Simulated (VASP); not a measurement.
Geometry relaxation of Ga₂SnSe (part 2 of 6)

Ga₂SnSe (P1, 8 atoms in the cell); Kohn-Sham DFT of a periodic cell, PBE, VASP PAW PBE potentials, recommended, no spin polarisation (VASP 6.6.1); cutoff 520 eV, 7×7×2 k-mesh, Gaussian smearing of 0.15 eV. The structure was built on a prototype by a generator; it need not be a known phase.

Geometry of the input (Å; fractional positions):
```
3.8368  0.0077  -0.0598
-1.9118  3.4312  0.0185
-0.2482  -0.0545  16.9276
Ga 0.0448  0.0425  0.0786
Ga 0.0017  0.0300  0.9302
Ga 0.3226  0.6620  0.4607
Ga 0.7003  0.3727  0.5390
Sn 0.3320  0.6536  0.6510
Sn 0.6051  0.2758  0.3532
Se 0.2891  0.6762  0.1423
Se 0.6567  0.2801  0.8500
```

## OSZICAR, continued
```
RMM:   3    -0.279999071583E+02    0.20906E-03   -0.86959E-03  7919   0.502E-01    0.656E-02
RMM:   4    -0.279999938299E+02   -0.86672E-04   -0.12590E-03  8066   0.204E-01    0.601E-02
RMM:   5    -0.280000108725E+02   -0.17043E-04   -0.26223E-04  6892   0.866E-02    0.432E-02
RMM:   6    -0.280000135236E+02   -0.26512E-05   -0.64423E-05  5008   0.538E-02
  22 F= -.28000014E+02 E0= -.27988000E+02  d E =-.800644E-03
       N       E                     dE             d eps       ncg     rms          rms(c)
DAV:   1    -0.280001312703E+02   -0.12040E-03   -0.33002E-02  6456   0.743E-01    0.803E-02
RMM:   2    -0.280001104184E+02    0.20852E-04   -0.10118E-03  6652   0.230E-01    0.441E-02
RMM:   3    -0.280001035573E+02    0.68610E-05   -0.51766E-04  7540   0.122E-01    0.159E-02
RMM:   4    -0.280001073424E+02   -0.37850E-05   -0.75277E-05  4695   0.542E-02
  23 F= -.28000107E+02 E0= -.27988088E+02  d E =-.894463E-03
       N       E                     dE             d eps       ncg     rms          rms(c)
DAV:   1    -0.280001544211E+02   -0.50864E-04   -0.66185E-03  6379   0.332E-01    0.367E-02
RMM:   2    -0.280001489695E+02    0.54516E-05   -0.21309E-04  6702   0.105E-01    0.217E-02
RMM:   3    -0.280001451609E+02    0.38086E-05   -0.10154E-04  5833   0.561E-02    0.802E-03
RMM:   4    -0.280001454522E+02   -0.29140E-06   -0.14351E-05  3279   0.298E-02
  24 F= -.28000145E+02 E0= -.27988124E+02  d E =-.932573E-03
       N       E                     dE             d eps       ncg     rms          rms(c)
DAV:   1    -0.280002295664E+02   -0.84406E-04   -0.25667E-02  6167   0.655E-01    0.705E-02
RMM:   2    -0.280002169059E+02    0.12660E-04   -0.79636E-04  6759   0.205E-01    0.392E-02
RMM:   3    -0.280002087112E+02    0.81948E-05   -0.38077E-04  7275   0.105E-01    0.140E-02
RMM:   4    -0.280002113172E+02   -0.26060E-05   -0.54427E-05  4125   0.480E-02
  25 F= -.28000211E+02 E0= -.27988187E+02  d E =-.998438E-03
       N       E                     dE             d eps       ncg     rms          rms(c)
DAV:   1    -0.280018136351E+02   -0.16049E-02   -0.13323E-01  6754   0.190E+00    0.225E-01
RMM:   2    -0.280010729776E+02    0.74066E-03   -0.55268E-03  6872   0.578E-01    0.116E-01
RMM:   3    -0.280007859371E+02    0.28704E-03   -0.17140E-03  6809   0.281E-01    0.326E-02
RMM:   4    -0.280008061497E+02   -0.20213E-04   -0.56567E-04  7822   0.135E-01    0.217E-02
RMM:   5    -0.280008023981E+02    0.37516E-05   -0.68770E-05  5191   0.522E-02
  26 F= -.28000802E+02 E0= -.27988721E+02  d E =-.591081E-03
       N       E                     dE             d eps       ncg     rms          rms(c)
DAV:   1    -0.280009863700E+02   -0.18022E-03   -0.10218E-02  7256   0.524E-01    0.621E-02
RMM:   2    -0.280009289010E+02    0.57469E-04   -0.42959E-04  6789   0.160E-01    0.317E-02
RMM:   3    -0.280009081141E+02    0.20787E-04   -0.14656E-04  6263   0.803E-02    0.912E-03
RMM:   4    -0.280009077457E+02    0.36836E-06   -0.42266E-05  4044   0.438E-02
  27 F= -.28000908E+02 E0= -.27988811E+02  d E =-.696429E-03
       N       E                     dE             d eps       ncg     rms          rms(c)
DAV:   1    -0.280013567803E+02   -0.44867E-03   -0.40049E-02  6775   0.104E+00    0.122E-01
RMM:   2    -0.280011452802E+02    0.21150E-03   -0.16989E-03  6874   0.322E-01    0.628E-02
RMM:   3    -0.280010654217E+02    0.79858E-04   -0.54437E-04  6727   0.159E-01    0.183E-02
RMM:   4    -0.280010702443E+02   -0.48226E-05   -0.17945E-04  6674   0.779E-02    0.129E-02
RMM:   5    -0.280010681867E+02    0.20576E-05   -0.25909E-05  3591   0.395E-02
  28 F= -.28001068E+02 E0= -.27988941E+02  d E =-.856869E-03
       N       E                     dE             d eps       ncg     rms          rms(c)
DAV:   1    -0.280023216380E+02   -0.12514E-02   -0.15976E-01  6830   0.208E+00    0.245E-01
RMM:   2    -0.280014656119E+02    0.85603E-03   -0.67302E-03  6879   0.639E-01    0.125E-01
RMM:   3    -0.280011368374E+02    0.32877E-03   -0.20728E-03  6799   0.309E-01    0.358E-02
RMM:   4    -0.280011635781E+02   -0.26741E-04   -0.70647E-04  7928   0.150E-01    0.246E-02
RMM:   5    -0.280011583232E+02    0.52548E-05   -0.81170E-05  5783   0.552E-02
  29 F= -.28001158E+02 E0= -.27988970E+02  d E =-.947006E-03
       N       E                     dE             d eps       ncg     rms          rms(c)
DAV:   1    -0.280014922304E+02   -0.32865E-03   -0.50406E-02  6572   0.117E+00    0.140E-01
RMM:   2    -0.280012351833E+02    0.25705E-03   -0.22456E-03  6905   0.362E-01    0.716E-02
RMM:   3    -0.280011369106E+02    0.98273E-04   -0.68685E-04  6921   0.171E-01    0.208E-02
RMM:   4    -0.280011438720E+02   -0.69614E-05   -0.20515E-04  7034   0.815E-02    0.154E-02
RMM:   5    -0.280011428632E+02    0.10088E-05   -0.25922E-05  3528   0.381E-02
  30 F= -.28001143E+02 E0= -.27988989E+02  d E =-.931546E-03
       N       E                     dE             d eps       ncg     rms          rms(c)
DAV:   1    -0.280012520975E+02   -0.10823E-03   -0.12566E-02  6583   0.587E-01    0.704E-02
RMM:   2    -0.280011892616E+02    0.62836E-04   -0.58418E-04  6879   0.187E-01    0.358E-02
RMM:   3    -0.280011642820E+02    0.24980E-04   -0.17914E-04  6539   0.878E-02    0.106E-02
RMM:   4    -0.280011636028E+02    0.67917E-06   -0.46034E-05  4108   0.437E-02
  31 F= -.28001164E+02 E0= -.27988992E+02  d E =-.952286E-03
       N       E                     dE             d eps       ncg     rms          rms(c)
DAV:   1    -0.280011744647E+02   -0.10183E-04   -0.25745E-03  6535   0.264E-01    0.333E-02
RMM:   2    -0.280011613767E+02    0.13088E-04   -0.13296E-04  6775   0.900E-02    0.167E-02
RMM:   3    -0.280011562956E+02    0.50811E-05   -0.38356E-05  4106   0.419E-02
  32 F= -.28001156E+02 E0= -.27988993E+02  d E =-.944978E-03
       N       E                     dE             d eps       ncg     rms          rms(c)
DAV:   1    -0.280011677718E+02   -0.63951E-05   -0.90176E-04  6579   0.155E-01    0.192E-02
RMM:   2    -0.280011640869E+02    0.36848E-05   -0.46546E-05  5176   0.522E-02
  33 F= -.28001164E+02 E0= -.27988996E+02  d E =-.952770E-03
       N       E                     dE             d eps       ncg     rms          rms(c)
DAV:   1    -0.280015140381E+02   -0.34627E-03   -0.22327E-01  6078   0.226E+00    0.186E-01
RMM:   2    -0.280015930981E+02   -0.79060E-04   -0.81548E-03  6997   0.630E-01    0.858E-02
RMM:   3    -0.280016263066E+02   -0.33208E-04   -0.26227E-03  7518   0.321E-01    0.292E-02
RMM:   4    -0.280016727746E+02   -0.46468E-04   -0.69941E-04  8192   0.148E-01    0.340E-02
RMM:   5    -0.280016733351E+02   -0.56053E-06   -0.82830E-05  4962   0.558E-02
  34 F= -.28001673E+02 E0= -.27989510E+02  d E =-.509248E-03
       N       E                     dE             d eps       ncg     rms          rms(c)
DAV:   1    -0.280017330032E+02   -0.60229E-04   -0.43905E-03  7064   0.321E-01    0.311E-02
RMM:   2    -0.280017252099E+02    0.77933E-05   -0.15938E-04  6638   0.931E-02    0.142E-02
RMM:   3    -0.280017246052E+02    0.60469E-06   -0.53510E-05  4254   0.505E-02
  35 F= -.28001725E+02 E0= -.27989561E+02  d E =-.560518E-03
       N       E                     dE             d eps       ncg     rms          rms(c)
DAV:   1    -0.280018120872E+02   -0.86877E-04   -0.16804E-02  6207   0.620E-01    0.497E-02
RMM:   2    -0.280018229801E+02   -0.10893E-04   -0.65738E-04  7136   0.179E-01    0.233E-02
RMM:   3    -0.280018244492E+02   -0.14691E-05   -0.19378E-04  6223   0.889E-02    0.874E-03
RMM:   4    -0.280018263549E+02   -0.19057E-05   -0.48898E-05  4095   0.468E-02
  36 F= -.28001826E+02 E0= -.27989664E+02  d E =-.662268E-03
       N       E                     dE             d eps       ncg     rms          rms(c)
DAV:   1    -0.280019745236E+02   -0.15007E-03   -0.66582E-02  6205   0.124E+00    0.991E-02
RMM:   2    -0.280019974412E+02   -0.22918E-04   -0.24695E-03  7089   0.345E-01    0.459E-02
RMM:   3    -0.280020039244E+02   -0.64832E-05   -0.75753E-04  7353   0.174E-01    0.167E-02
RMM:   4    -0.280020162900E+02   -0.12366E-04   -0.20503E-04  6616   0.826E-02    0.175E-02
RMM:   5    -0.280020158442E+02    0.44581E-06   -0.25989E-05  3469   0.371E-02
  37 F= -.28002016E+02 E0= -.27989856E+02  d E =-.851757E-03
       N       E                     dE             d eps       ncg     rms          rms(c)
DAV:   1    -0.280020377959E+02   -0.21506E-04   -0.26503E-01  6162   0.247E+00    0.200E-01
RMM:   2    -0.280021106073E+02   -0.72811E-04   -0.94787E-03  7003   0.682E-01    0.916E-02
RMM:   3    -0.280021534194E+02   -0.42812E-04   -0.31048E-03  7451   0.350E-01    0.309E-02
RMM:   4    -0.280022070752E+02   -0.53656E-04   -0.80526E-04  8039   0.163E-01    0.329E-02
RMM:   5    -0.280022136646E+02   -0.65894E-05   -0.12345E-04  5541   0.646E-02    0.295E-02
RMM:   6    -0.280022125483E+02    0.11163E-05   -0.27854E-05  3521   0.422E-02
  38 F= -.28002213E+02 E0= -.27990057E+02  d E =-.104846E-02
       N       E                     dE             d eps       ncg     rms          rms(c)
DAV:   1    -0.280013383362E+02    0.87533E-03   -0.10618E+00  6233   0.494E+00    0.399E-01
RMM:   2    -0.280015037645E+02   -0.16543E-03   -0.36836E-02  6925   0.135E+00    0.184E-01
RMM:   3    -0.280016873735E+02   -0.18361E-03   -0.12505E-02  7482   0.705E-01    0.607E-02
RMM:   4    -0.280019113747E+02   -0.22400E-03   -0.31947E-03  8214   0.325E-01    0.668E-02
RMM:   5    -0.280019330983E+02   -0.21724E-04   -0.48216E-04  7940   0.125E-01    0.598E-02
RMM:   6    -0.280019297484E+02    0.33500E-05   -0.12526E-04  5786   0.803E-02    0.209E-02
RMM:   7    -0.280019161383E+02    0.13610E-04   -0.54601E-05  4396   0.540E-02    0.555E-03
RMM:   8    -0.280019174137E+02   -0.12754E-05   -0.24294E-05  3595   0.321E-02
  39 F= -.28001917E+02 E0= -.27989771E+02  d E =-.753327E-03
       N       E                     dE             d eps       ncg     rms          rms(c)
DAV:   1    -0.280017899276E+02    0.12621E-03   -0.56668E-01  6046   0.355E+00    0.298E-01
RMM:   2    -0.280020430542E+02   -0.25313E-03   -0.21062E-02  7115   0.100E+00    0.136E-01
RMM:   3    -0.280020637973E+02   -0.20743E-04   -0.60841E-03  7411   0.498E-01    0.426E-02
RMM:   4    -0.280022063542E+02   -0.14256E-03   -0.18873E-03  8192   0.237E-01    0.513E-02
RMM:   5    -0.280022172591E+02   -0.10905E-04   -0.21599E-04  6957   0.847E-02    0.441E-02
RMM:   6    -0.280022204411E+02   -0.31820E-05   -0.54687E-05  4771   0.552E-02
  40 F= -.28002220E+02 E0= -.27990067E+02  d E =-.105635E-02
       N       E                     dE             d eps       ncg     rms          rms(c)
DAV:   1    -0.280022147615E+02    0.24977E-05   -0.18110E-02  6420   0.629E-01    0.521E-02
RMM:   2    -0.280022127546E+02    0.20069E-05   -0.66489E-04  6981   0.178E-01    0.245E-02
RMM:   3    -0.280022120038E+02    0.75083E-06   -0.20666E-04  6160   0.944E-02    0.814E-03
RMM:   4    -0.280022168331E+02   -0.48294E-05   -0.61888E-05  4328   0.514E-02
  41 F= -.28002217E+02 E0= -.27990062E+02  d E =-.105275E-02
       N       E                     dE             d eps       ncg     rms          rms(c)
DAV:   1    -0.280022073685E+02    0.46352E-05   -0.66553E-03  6190   0.391E-01    0.367E-02
RMM:   2    -0.280022124613E+02   -0.50927E-05   -0.26366E-04  6877   0.120E-01    0.165E-02
RMM:   3    -0.280022160662E+02   -0.36049E-05   -0.93703E-05  5029   0.620E-02
  42 F= -.28002216E+02 E0= -.27990063E+02  d E =-.105198E-02
       N       E                     dE             d eps       ncg     rms          rms(c)
DAV:   1    -0.280022184114E+02   -0.59501E-05   -0.24711E-03  6314   0.238E-01    0.224E-02
RMM:   2    -0.280022180547E+02    0.35673E-06   -0.96745E-05  6209   0.700E-02
  43 F= -.28002218E+02 E0= -.27990064E+02  d E =-.105397E-02
       N       E                     dE             d eps       ncg     rms          rms(c)
DAV:   1    -0.280022508264E+02   -0.32415E-04   -0.31196E-02  5951   0.748E-01    0.505E-02
RMM:   2    -0.280023193634E+02   -0.68537E-04   -0.95044E-04  7238   0.203E-01    0.222E-02
RMM:   3    -0.280023375695E+02   -0.18206E-04   -0.30212E-04  6826   0.983E-02    0.993E-03
RMM:   4    -0.280023415584E+02   -0.39890E-05   -0.47921E-05  3982   0.461E-02
  44 F= -.28002342E+02 E0= -.27990195E+02  d E =-.123504E-03
       N       E                     dE             d eps       ncg     rms          rms(c)
DAV:   1    -0.280023658058E+02   -0.28236E-04   -0.27744E-03  6354   0.224E-01    0.145E-02
RMM:   2    -0.280023713557E+02   -0.55500E-05   -0.10049E-04  6098   0.675E-02    0.785E-03
RMM:   3    -0.280023724800E+02   -0.11242E-05   -0.28950E-05  3585   0.362E-02
  45 F= -.28002372E+02 E0= -.27990228E+02  d E =-.154425E-03
       N       E                     dE             d eps       ncg     rms          rms(c)
DAV:   1    -0.280023942169E+02   -0.22861E-04   -0.10658E-02  6010   0.441E-01    0.273E-02
RMM:   2    -0.280024197968E+02   -0.25580E-04   -0.36477E-04  7076   0.129E-01    0.121E-02
RMM:   3    -0.280024277536E+02   -0.79568E-05   -0.12246E-04  5539   0.640E-02    0.782E-03
RMM:   4    -0.280024294014E+02   -0.16479E-05   -0.17294E-05  3324   0.324E-02
  46 F= -.28002429E+02 E0= -.27990289E+02  d E =-.211347E-03
       N       E                     dE             d eps       ncg     rms          rms(c)
DAV:   1    -0.280023886765E+02    0.39077E-04   -0.42153E-02  6030   0.871E-01    0.559E-02
RMM:   2    -0.280024839059E+02   -0.95229E-04   -0.13478E-03  7324   0.240E-01    0.246E-02
RMM:   3    -0.280025093450E+02   -0.25439E-04   -0.41865E-04  7418   0.116E-01    0.134E-02
RMM:   4    -0.280025146556E+02   -0.53106E-05   -0.65700E-05  4285   0.510E-02
  47 F= -.28002515E+02 E0= -.27990384E+02  d E =-.296601E-03
       N       E                     dE             d eps       ncg     rms          rms(c)
DAV:   1    -0.280027209332E+02   -0.21159E-03   -0.44973E-03  6993   0.401E-01    0.543E-02
RMM:   2    -0.280026742957E+02    0.46638E-04   -0.27876E-04  6717   0.133E-01    0.272E-02
RMM:   3    -0.280026599903E+02    0.14305E-04   -0.10110E-04  5545   0.696E-02    0.686E-03
RMM:   4    -0.280026617094E+02   -0.17190E-05   -0.29189E-05  3617   0.352E-02
  48 F= -.28002662E+02 E0= -.27990524E+02  d E =-.147054E-03
       N       E                     dE             d eps       ncg     rms          rms(c)
DAV:   1    -0.280029609559E+02   -0.30097E-03   -0.12371E-02  6679   0.667E-01    0.826E-02
RMM:   2    -0.280028653169E+02    0.95639E-04   -0.75898E-04  6753   0.220E-01    0.404E-02
RMM:   3    -0.280028363947E+02    0.28922E-04   -0.25879E-04  6515   0.110E-01    0.107E-02
RMM:   4    -0.280028415638E+02   -0.51691E-05   -0.83874E-05  4610   0.517E-02
  49 F= -.28002842E+02 E0= -.27990695E+02  d E =-.326908E-03
       N       E                     dE             d eps       ncg     rms          rms(c)
DAV:   1    -0.280034539252E+02   -0.61753E-03   -0.49396E-02  6752   0.133E+00    0.166E-01
RMM:   2    -0.280030629257E+02    0.39100E-03   -0.29184E-03  6757   0.428E-01    0.811E-02
RMM:   3    -0.280029402475E+02    0.12268E-03   -0.98351E-04  6853   0.211E-01    0.216E-02
RMM:   4    -0.280029569339E+02   -0.16686E-04   -0.29883E-04  7064   0.948E-02    0.169E-02
RMM:   5    -0.280029582963E+02   -0.13624E-05   -0.42570E-05  3897   0.440E-02
  50 F= -.28002958E+02 E0= -.27990793E+02  d E =-.443641E-03
```

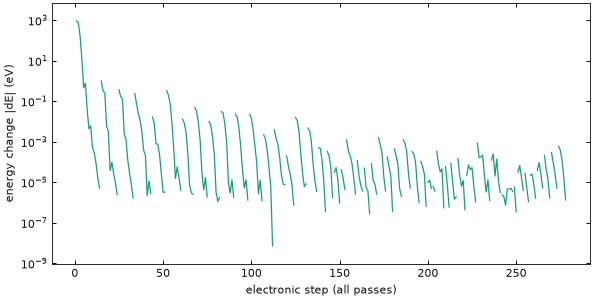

Fig. 1: Convergence of the self-consistent field: energy change |dE| against the electronic step. Each stretch of the curve is the SCF of one geometry step of a relaxation. The 50 ionic steps take 2 to 14 electronic steps each.

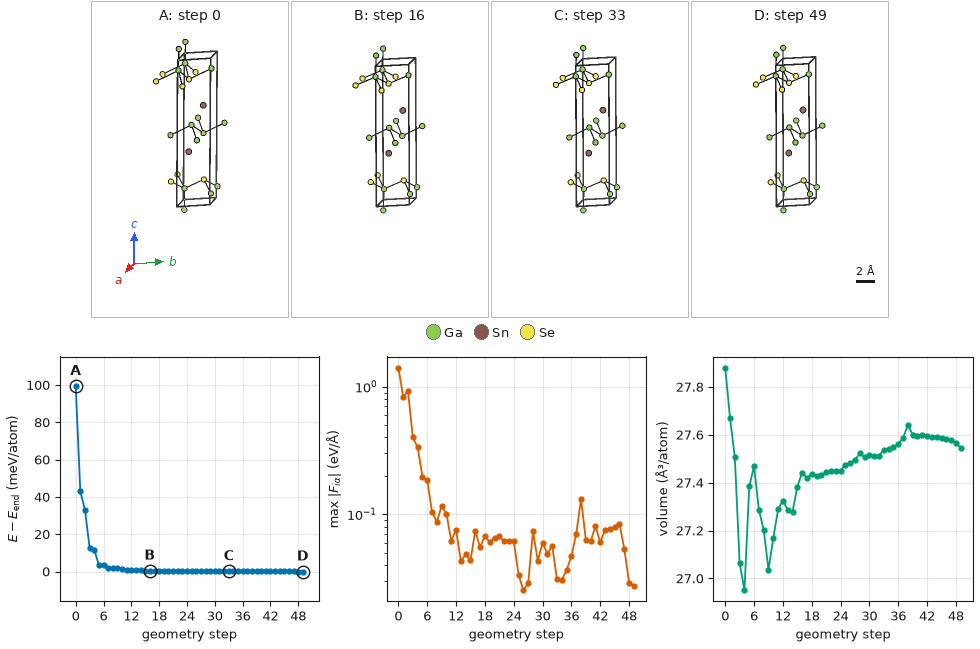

Fig. 2: Frames of the relaxation (ball-and-stick view of the cell of the calculation, with bonded neighbours outside it, seen slightly off an axis) above the curves, on which the letters mark them (steps are counted from 0).

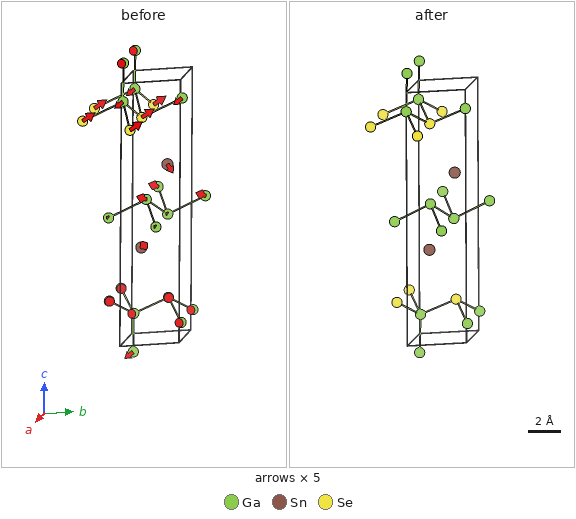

Fig. 3: Before (left) and after (right) the relaxation, at one scale (ball-and-stick view of the cell of the calculation, with bonded neighbours outside it, seen slightly off an axis). The red arrows give the displacements (without the part carried along by the change of the cell), magnified 5 times. After 49 geometry steps the energy has fallen by 99.4 meV per atom. The largest force component goes from 1.4 to 0.028 eV/Å. The largest move relative to the cell is that of Se8, 0.20 Å. By element the largest moves are Se 0.20 Å, Ga 0.16 Å, Sn 0.16 Å. Cell: a 3.837 → 3.944 Å (+2.8 %), b 3.928 → 3.953 Å (+0.6 %), c 16.929 → 16.341 Å (−3.5 %), α 89.5° → 91.0°, β 91.7° → 90.2°, γ 119.0° → 120.1°. Volume −1.2 %. Among the contacts that change: Ga2–Se8 2.908 → 2.536 Å, Ga1–Se7 2.785 → 2.531 Å, Ga3–Ga4 2.771 → 2.620 Å, Ga1–Ga2 2.512 → 2.470 Å. Among the angles that change: Se8–Ga2–Se8 90.6° → 102.2°, Ga2–Se8–Ga2 90.6° → 102.2°, Ga1–Ga2–Se8 125.8° → 115.4°. The space group stays P1 (No. 1). (Atoms are counted from 1 in the order of the input.)

## Parts of OUTCAR
```
EDIFF = 1E-5
   EDIFFG = -0.03
   ENCUT = 520
   GGA = PE
   IBRION = 2
   ISIF = 3
   ISMEAR = 0
   ISYM = 0
   LASPH = True
   LREAL = Auto
   NELM = 80
   NSW = 110
   PREC = Normal

 ion  position               nearest neighbor table
   1  0.045  0.042  0.079-   7 2.31   7 2.44   2 2.51   7 2.78
   2  0.002  0.030  0.930-   8 2.39   1 2.51   8 2.63
   3  0.323  0.662  0.461-   4 2.51   4 2.57   4 2.77   6 2.79   6 2.92   6 2.98   5 3.22
   4  0.700  0.373  0.539-   3 2.51   3 2.57   3 2.77   5 2.80   5 2.92   5 3.12   6 3.16
   5  0.332  0.654  0.651-   4 2.80   4 2.92   4 3.12   3 3.22
   6  0.605  0.276  0.353-   3 2.79   3 2.92   3 2.98   4 3.16
   7  0.289  0.676  0.142-   1 2.31   1 2.44   1 2.78
   8  0.657  0.280  0.850-   2 2.39   2 2.63

IMPORTANT INFORMATION: All symmetrisations will be switched off!
NOSYMM: (Re-)initialisation of all symmetry stuff for point group C_1.

----------------------------------------------------------------------------------------

                                     Primitive cell

  volume of cell :     223.0449
```

(Continued in part 3 of 6.)

Time and hardware: the PBE cell relaxation behind this (8 atoms in its input) took 30 min (wall time) on 8 MPI ranks of Intel Xeon Platinum 8259CL (Skylake/Cascade Lake). Launch command: `mpirun -np 8 vasp_std > vasp.out`. The host was shared with other jobs, which can slow a run.

Checking the settings:

The output of the VASP run above holds a warning:

```
You have a (more or less) 'small supercell' and for smaller cells
it is recommended to use the reciprocal-space projection scheme!
The real-space optimization is not efficient for small cells and it
is also less accurate ...
Therefore, set LREAL=.FALSE. in the INCAR file.
```

LREAL = Auto evaluates the projectors on a real-space grid. That approximation is meant to save time in large cells, and LREAL = .FALSE. avoids its error.

So the calculation was run again with this line in the INCAR, and nothing else changed:

```
LREAL = .FALSE.
```

The warning no longer appears.

|  | first run | second run |
| --- | --- | --- |
| energy per atom, σ → 0 (eV) | -3.4988 | -3.4983 |
| relaxed length of the first cell vector (Å) | 3.944 | 3.944 |
| relaxed length of the second cell vector (Å) | 3.953 | 3.967 |
| relaxed length of the third cell vector (Å) | 16.341 | 16.237 |

The relaxed cell differs a little between the runs, which may also reflect where each relaxation stopped.

Both runs used VASP 6.6.1, the later one in a build with local bug fixes that don't change this comparison. The second took 52 min on one core of an Intel Xeon 6975P-C, on a shared host.
